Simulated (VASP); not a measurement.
# Run report: Ge, workfunction calculation (part 2 of 2)

Continued. System: Ge (slab, 8 atoms in the cell). Method: Kohn-Sham DFT of a periodic cell, LDA, VASP PAW LDA potentials, recommended, no spin polarisation (VASP 6.6.1); cutoff 300 eV, 4×2×1 k-mesh, methfessel-paxton of 0.1 eV. The structure derives from an entry of the Crystallography Open Database.

Geometry of the input (Å; fractional positions):
```
4.0007  0.0000  0.0000
0.0000  8.0014  0.0000
0.0000  0.0000  14.4434
Ge 0.5000  0.3450  0.3877
Ge 0.0000  0.2500  0.4510
Ge 0.0000  0.0000  0.5490
Ge 0.5000  0.0950  0.6538
Ge 0.5000  0.6550  0.3462
Ge 0.0000  0.7500  0.4510
Ge 0.0000  0.5000  0.5490
Ge 0.5000  0.4050  0.6123
```

## Parts of OUTCAR, continued
```
 k-point     2 :       0.2500    0.0000    0.0000
  band No.  band energies     occupation
      1     -26.0420      2.00000
      2     -26.0216      2.00000
      3     -26.0202      2.00000
      4     -25.9768      2.00000
      5     -25.9388      2.00000
      6     -25.8997      2.00000
      7     -25.8831      2.00000
      8     -25.8629      2.00000
      9     -25.8537      2.00000
     10     -25.8225      2.00000
     11     -25.8032      2.00000
     12     -25.7981      2.00000
     13     -25.7796      2.00000
     14     -25.7776      2.00000
     15     -25.7322      2.00000
     16     -25.7049      2.00000
     17     -25.6975      2.00000
     18     -25.6419      2.00000
     19     -25.6356      2.00000
     20     -25.6045      2.00000
     21     -25.6002      2.00000
     22     -25.5782      2.00000
     23     -25.5698      2.00000
     24     -25.5346      2.00000
     25     -25.5177      2.00000
     26     -25.5126      2.00000
     27     -25.5119      2.00000
     28     -25.4920      2.00000
     29     -25.4826      2.00000
     30     -25.4204      2.00000
     31     -25.3030      2.00000
     32     -25.3021      2.00000
     33     -25.2998      2.00000
     34     -25.2975      2.00000
     35     -25.2818      2.00000
     36     -25.2812      2.00000
     37     -25.2789      2.00000
     38     -25.2773      2.00000
     39     -25.2767      2.00000
     40     -25.2694      2.00000
     41     -13.1734      2.00000
     42     -10.8418      2.00000
     43     -10.5901      2.00000
     44     -10.4752      2.00000
     45      -9.2300      2.00000
     46      -7.3032      2.00000
     47      -6.9334      2.00000
     48      -6.3674      2.00000
     49      -4.5617      2.00000
     50      -4.4163      2.00000
     51      -3.8606      2.00000
     52      -2.9352      2.00000
     53      -2.5987      2.00000
     54      -2.4576      2.00000
     55      -1.6638      2.00000
     56      -1.5753      2.00000
     57      -0.5297     -0.00000
     58      -0.2858     -0.00000
     59       0.2928     -0.00000
     60       1.3865      0.00000
     61       1.5144      0.00000
     62       1.8568      0.00000
     63       2.3025      0.00000
     64       2.8522      0.00000
     65       3.0565      0.00000
     66       3.3388      0.00000
     67       3.7529      0.00000

 k-point     3 :       0.5000    0.0000    0.0000
  band No.  band energies     occupation
      1     -26.0586      2.00000
      2     -26.0288      2.00000
      3     -26.0266      2.00000
      4     -26.0145      2.00000
      5     -25.9176      2.00000
      6     -25.9154      2.00000
      7     -25.9065      2.00000
      8     -25.8616      2.00000
      9     -25.8559      2.00000
     10     -25.8280      2.00000
     11     -25.8189      2.00000
     12     -25.7821      2.00000
     13     -25.7767      2.00000
     14     -25.7568      2.00000
     15     -25.7388      2.00000
     16     -25.7255      2.00000
     17     -25.6570      2.00000
     18     -25.6177      2.00000
     19     -25.6119      2.00000
     20     -25.6085      2.00000
     21     -25.5798      2.00000
     22     -25.5713      2.00000
     23     -25.5671      2.00000
     24     -25.5273      2.00000
     25     -25.5133      2.00000
     26     -25.5127      2.00000
     27     -25.5084      2.00000
     28     -25.4926      2.00000
     29     -25.4779      2.00000
     30     -25.4167      2.00000
     31     -25.3011      2.00000
     32     -25.2991      2.00000
     33     -25.2941      2.00000
     34     -25.2917      2.00000
     35     -25.2911      2.00000
     36     -25.2911      2.00000
     37     -25.2802      2.00000
     38     -25.2797      2.00000
     39     -25.2793      2.00000
     40     -25.2776      2.00000
     41     -11.9865      2.00000
     42     -11.0114      2.00000
     43      -9.9165      2.00000
     44      -9.7377      2.00000
     45      -9.5940      2.00000
     46      -8.2635      2.00000
     47      -8.1644      2.00000
     48      -7.8444      2.00000
     49      -4.2824      2.00000
     50      -4.0786      2.00000
     51      -3.9810      2.00000
     52      -3.3217      2.00000
     53      -2.8625      2.00000
     54      -2.4177      2.00000
     55      -2.2919      2.00000
     56      -1.9940      2.00000
     57      -1.4634      2.00058
     58      -0.7045     -0.00000
     59       0.1831     -0.00000
     60       1.4585      0.00000
     61       1.6730      0.00000
     62       2.2012      0.00000
     63       2.3660      0.00000
     64       2.7060      0.00000
     65       3.0549      0.00000
     66       3.1342      0.00000
     67       3.8198      0.00000

 k-point     4 :       0.0000    0.5000    0.0000
  band No.  band energies     occupation
      1     -26.0332      2.00000
      2     -25.9886      2.00000
      3     -25.9862      2.00000
      4     -25.9532      2.00000
      5     -25.9334      2.00000
      6     -25.9000      2.00000
      7     -25.8875      2.00000
      8     -25.8746      2.00000
      9     -25.8729      2.00000
     10     -25.8648      2.00000
     11     -25.8033      2.00000
     12     -25.7723      2.00000
     13     -25.7547      2.00000
     14     -25.7450      2.00000
     15     -25.7448      2.00000
     16     -25.7246      2.00000
     17     -25.6887      2.00000
     18     -25.6464      2.00000
     19     -25.6453      2.00000
     20     -25.6414      2.00000
     21     -25.6322      2.00000
     22     -25.5858      2.00000
     23     -25.5803      2.00000
     24     -25.5460      2.00000
     25     -25.5245      2.00000
     26     -25.5132      2.00000
     27     -25.5086      2.00000
     28     -25.4891      2.00000
     29     -25.4883      2.00000
     30     -25.4245      2.00000
     31     -25.3034      2.00000
     32     -25.3030      2.00000
     33     -25.2991      2.00000
     34     -25.2988      2.00000
     35     -25.2825      2.00000
     36     -25.2823      2.00000
     37     -25.2762      2.00000
     38     -25.2736      2.00000
     39     -25.2706      2.00000
     40     -25.2599      2.00000
     41     -13.6354      2.00000
     42     -11.8399      2.00000
     43     -11.3224      2.00000
     44     -10.1043      2.00000
     45      -7.8110      2.00000
     46      -7.7690      2.00000
     47      -6.3088      2.00000
     48      -5.1264      2.00000
     49      -4.1854      2.00000
     50      -3.3732      2.00000
     51      -3.2498      2.00000
     52      -2.7992      2.00000
     53      -2.4284      2.00000
     54      -1.8615      2.00000
     55      -1.3033      2.07046
     56      -1.1750      0.83830
     57      -0.7690     -0.00000
     58      -0.3143     -0.00000
     59       0.1518     -0.00000
     60       0.6052     -0.00000
     61       1.4589      0.00000
     62       1.5217      0.00000
     63       2.2931      0.00000
     64       2.7256      0.00000
     65       2.9749      0.00000
     66       3.2555      0.00000
     67       3.4722      0.00000

 k-point     5 :       0.2500    0.5000    0.0000
  band No.  band energies     occupation
      1     -26.0421      2.00000
      2     -26.0215      2.00000
      3     -26.0203      2.00000
      4     -25.9767      2.00000
      5     -25.9389      2.00000
      6     -25.9023      2.00000
      7     -25.8845      2.00000
      8     -25.8631      2.00000
      9     -25.8529      2.00000
     10     -25.8214      2.00000
     11     -25.8034      2.00000
     12     -25.8006      2.00000
     13     -25.7740      2.00000
     14     -25.7733      2.00000
     15     -25.7297      2.00000
     16     -25.7049      2.00000
     17     -25.6953      2.00000
     18     -25.6481      2.00000
     19     -25.6309      2.00000
     20     -25.6136      2.00000
     21     -25.5976      2.00000
     22     -25.5777      2.00000
     23     -25.5753      2.00000
     24     -25.5391      2.00000
     25     -25.5199      2.00000
     26     -25.5116      2.00000
     27     -25.5082      2.00000
     28     -25.4891      2.00000
     29     -25.4792      2.00000
     30     -25.4197      2.00000
     31     -25.3034      2.00000
     32     -25.3014      2.00000
     33     -25.2997      2.00000
     34     -25.2980      2.00000
     35     -25.2820      2.00000
     36     -25.2813      2.00000
     37     -25.2786      2.00000
     38     -25.2773      2.00000
     39     -25.2772      2.00000
     40     -25.2693      2.00000
     41     -13.0830      2.00000
     42     -11.4285      2.00000
     43     -10.8222      2.00000
     44      -9.6155      2.00000
     45      -8.9043      2.00000
     46      -7.9486      2.00000
     47      -6.6557      2.00000
     48      -6.2130      2.00000
     49      -4.6619      2.00000
     50      -4.3710      2.00000
     51      -3.8921      2.00000
     52      -3.5767      2.00000
     53      -2.9821      2.00000
     54      -2.5212      2.00000
     55      -1.3792      2.01899
     56      -1.2309      1.69834
     57      -0.3696     -0.00000
     58      -0.2976     -0.00000
     59       0.5278     -0.00000
     60       0.8394      0.00000
     61       2.0580      0.00000
     62       2.1939      0.00000
     63       2.5572      0.00000
     64       2.9171      0.00000
     65       3.1291      0.00000
     66       3.4578      0.00000
     67       3.6933      0.00000

 k-point     6 :       0.5000    0.5000    0.0000
  band No.  band energies     occupation
      1     -26.0585      2.00000
      2     -26.0289      2.00000
      3     -26.0268      2.00000
      4     -26.0146      2.00000
      5     -25.9178      2.00000
      6     -25.9173      2.00000
      7     -25.9098      2.00000
      8     -25.8620      2.00000
      9     -25.8542      2.00000
     10     -25.8280      2.00000
     11     -25.8189      2.00000
     12     -25.7806      2.00000
     13     -25.7770      2.00000
     14     -25.7543      2.00000
     15     -25.7305      2.00000
     16     -25.7258      2.00000
     17     -25.6468      2.00000
     18     -25.6426      2.00000
     19     -25.6104      2.00000
     20     -25.6073      2.00000
     21     -25.5775      2.00000
     22     -25.5748      2.00000
     23     -25.5685      2.00000
     24     -25.5337      2.00000
     25     -25.5154      2.00000
     26     -25.5116      2.00000
     27     -25.5050      2.00000
     28     -25.4895      2.00000
     29     -25.4744      2.00000
     30     -25.4154      2.00000
     31     -25.3016      2.00000
     32     -25.2997      2.00000
     33     -25.2943      2.00000
     34     -25.2916      2.00000
     35     -25.2911      2.00000
     36     -25.2911      2.00000
     37     -25.2806      2.00000
     38     -25.2797      2.00000
     39     -25.2794      2.00000
     40     -25.2781      2.00000
     41     -11.7912      2.00000
     42     -10.9955      2.00000
     43     -10.7893      2.00000
     44      -9.9215      2.00000
     45      -8.3391      2.00000
     46      -8.2953      2.00000
     47      -8.2119      2.00000
     48      -7.8283      2.00000
     49      -4.7916      2.00000
     50      -4.0047      2.00000
     51      -3.8306      2.00000
     52      -3.2933      2.00000
     53      -3.1121      2.00000
     54      -2.8750      2.00000
     55      -2.6437      2.00000
     56      -1.9251      2.00000
     57      -0.9843     -0.01584
     58      -0.0163     -0.00000
     59       0.1168     -0.00000
     60       1.3518      0.00000
     61       1.3818      0.00000
     62       1.8409      0.00000
     63       1.9905      0.00000
     64       2.9201      0.00000
     65       2.9919      0.00000
     66       3.9901      0.00000
     67       4.2907      0.00000

------------------------ aborting loop because EDIFF is reached ----------------------------------------

  FORCE on cell =-STRESS in cart. coord.  units (eV):
  Direction    XX          YY          ZZ          XY          YZ          ZX
  --------------------------------------------------------------------------------------
  -------------------------------------------------------------------------------------
  Total        2.7455240     -4.1413569     -3.0039026      0.0000000     -3.4861763      0.0000000
  in kB        9.5141324    -14.3511466    -10.4094980      0.0000000    -12.0807331      0.0000000
  external PRESSURE =      -5.0821707 kB  Pullay stress =       0.0000000 kB

 VOLUME and BASIS-vectors are now :
 -----------------------------------------------------------------------------
  energy-cutoff  :      300.00
  volume of cell :      462.35
      direct lattice vectors                 reciprocal lattice vectors
     4.000682889  0.000000000  0.000000000     0.249957327  0.000000000  0.000000000
     0.000000000  8.001365777  0.000000000     0.000000000  0.124978663  0.000000000
     0.000000000  0.000000000 14.443364998     0.000000000  0.000000000  0.069235943

 POSITION                                       TOTAL-FORCE (eV/Angst)
 -----------------------------------------------------------------------------------
      2.00034      2.76047      5.60000         0.000000      1.311936     -0.321251
      0.00000      2.00034      6.51445         0.000000     -1.182063      0.241615
      0.00000      0.00000      7.92891         0.000000      0.396513      0.597158
      2.00034      0.76013      9.44336         0.000000     -0.329349     -0.653750
      2.00034      5.24089      5.00000         0.000000      0.329349      0.653750
      0.00000      6.00102      6.51445         0.000000     -0.396513     -0.597158
      0.00000      4.00068      7.92891         0.000000      1.182063     -0.241615
      2.00034      3.24055      8.84336         0.000000     -1.311936      0.321251
 -----------------------------------------------------------------------------------
    total drift:                                0.000000      0.000000      0.000000

  FREE ENERGIE OF THE ION-ELECTRON SYSTEM (eV)
  ---------------------------------------------------
  free  energy   TOTEN  =       -36.4409980277 eV

  energy  without entropy=      -36.4358568403  energy(sigma->0) =      -36.43928430

 vacuum level on the upper side and lower side of the slab         3.594         3.594
```

## CONTCAR
```
Ge
   1.00000000000000
     4.0006828890000001    0.0000000000000000    0.0000000000000000
     0.0000000000000000    8.0013657770000002    0.0000000000000000
     0.0000000000000000    0.0000000000000000   14.4433649983999999
  Ge
     8
Direct
     0.5000000000000000    0.3449999999999989    0.3877212824000011
     0.0000000000000000    0.2500000000000000    0.4510344369000023
     0.0000000000000000    0.0000000000000000    0.5489655630999977
     0.5000000000000000    0.0949999999999989    0.6538202834999964
     0.5000000000000000    0.6550000000000011    0.3461797165000036
     0.0000000000000000    0.7500000000000000    0.4510344369000023
     0.0000000000000000    0.5000000000000000    0.5489655630999977
     0.5000000000000000    0.4050000000000011    0.6122787175999989

  0.00000000E+00  0.00000000E+00  0.00000000E+00
  0.00000000E+00  0.00000000E+00  0.00000000E+00
  0.00000000E+00  0.00000000E+00  0.00000000E+00
  0.00000000E+00  0.00000000E+00  0.00000000E+00
  0.00000000E+00  0.00000000E+00  0.00000000E+00
  0.00000000E+00  0.00000000E+00  0.00000000E+00
  0.00000000E+00  0.00000000E+00  0.00000000E+00
  0.00000000E+00  0.00000000E+00  0.00000000E+00
```

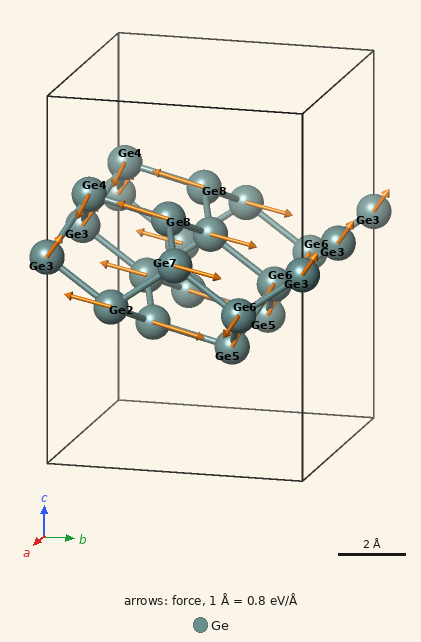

Figure 1. Forces on the atoms as orange arrows (ball-and-stick view of the 2 × 1 repeat of the cell, with the vacuum cut short, seen slightly off an axis; atoms are numbered from 1 in the order of the input). The largest act on Ge1, Ge8 (1.35 eV/Å); Ge2, Ge7 (1.21 eV/Å); Ge4, Ge5 (0.73 eV/Å); Ge3, Ge6 (0.72 eV/Å). The geometry is not a stationary point of this energy.

## Results in brief

| quantity | value |
| --- | --- |
| outcome | converged |
| electrons treated | 112 |
| free energy | −36.4410 eV |
| Fermi energy of the self-consistent step | −1.185 eV |
| gap on the k-point mesh | none (metallic) |
| largest force (length of the vector) | 1.351 eV/Å |
| wall time | 51 s (CPU time 84 s) |
| peak memory | 0.23 GiB |

Hardware used: 2 MPI ranks of Intel Xeon Platinum 8488C (Sapphire Rapids). The host was shared with other jobs.

Refining the calculation:

There is a fault in the input of the VASP run above. ENCUT = 300 eV lies below the default cutoff (ENMAX) of the Ge_d potential. An incomplete basis shows most in the stress, where it acts as a false pressure (Pulay stress), and so also in a relaxed cell. The usual choice for stresses is about 1.3 times the largest ENMAX.

The run was repeated with this line in the INCAR, and nothing else changed:

```
ENCUT = 410
```

|  | first run | second run |
| --- | --- | --- |
| pressure (GPa) | -0.51 | -0.08 |
| largest force on an atom (eV/Å) | 1.351 | 1.344 |

With the change the pressure rises by 0.43 GPa. As far as this setting goes, the second run's values are the better ones. The other settings and the input cell are as before, and weren't tested.

Both runs used VASP 6.6.1, the later one in a build with local bug fixes that don't change this comparison. The second took 236 s on one core of an Intel Xeon Platinum 8375C, on a shared host.

The calculation was started with:

```sh
cat potpaw_LDA.64/Ge_d/POTCAR > POTCAR
mpirun -np 2 vasp_std > vasp.out
```
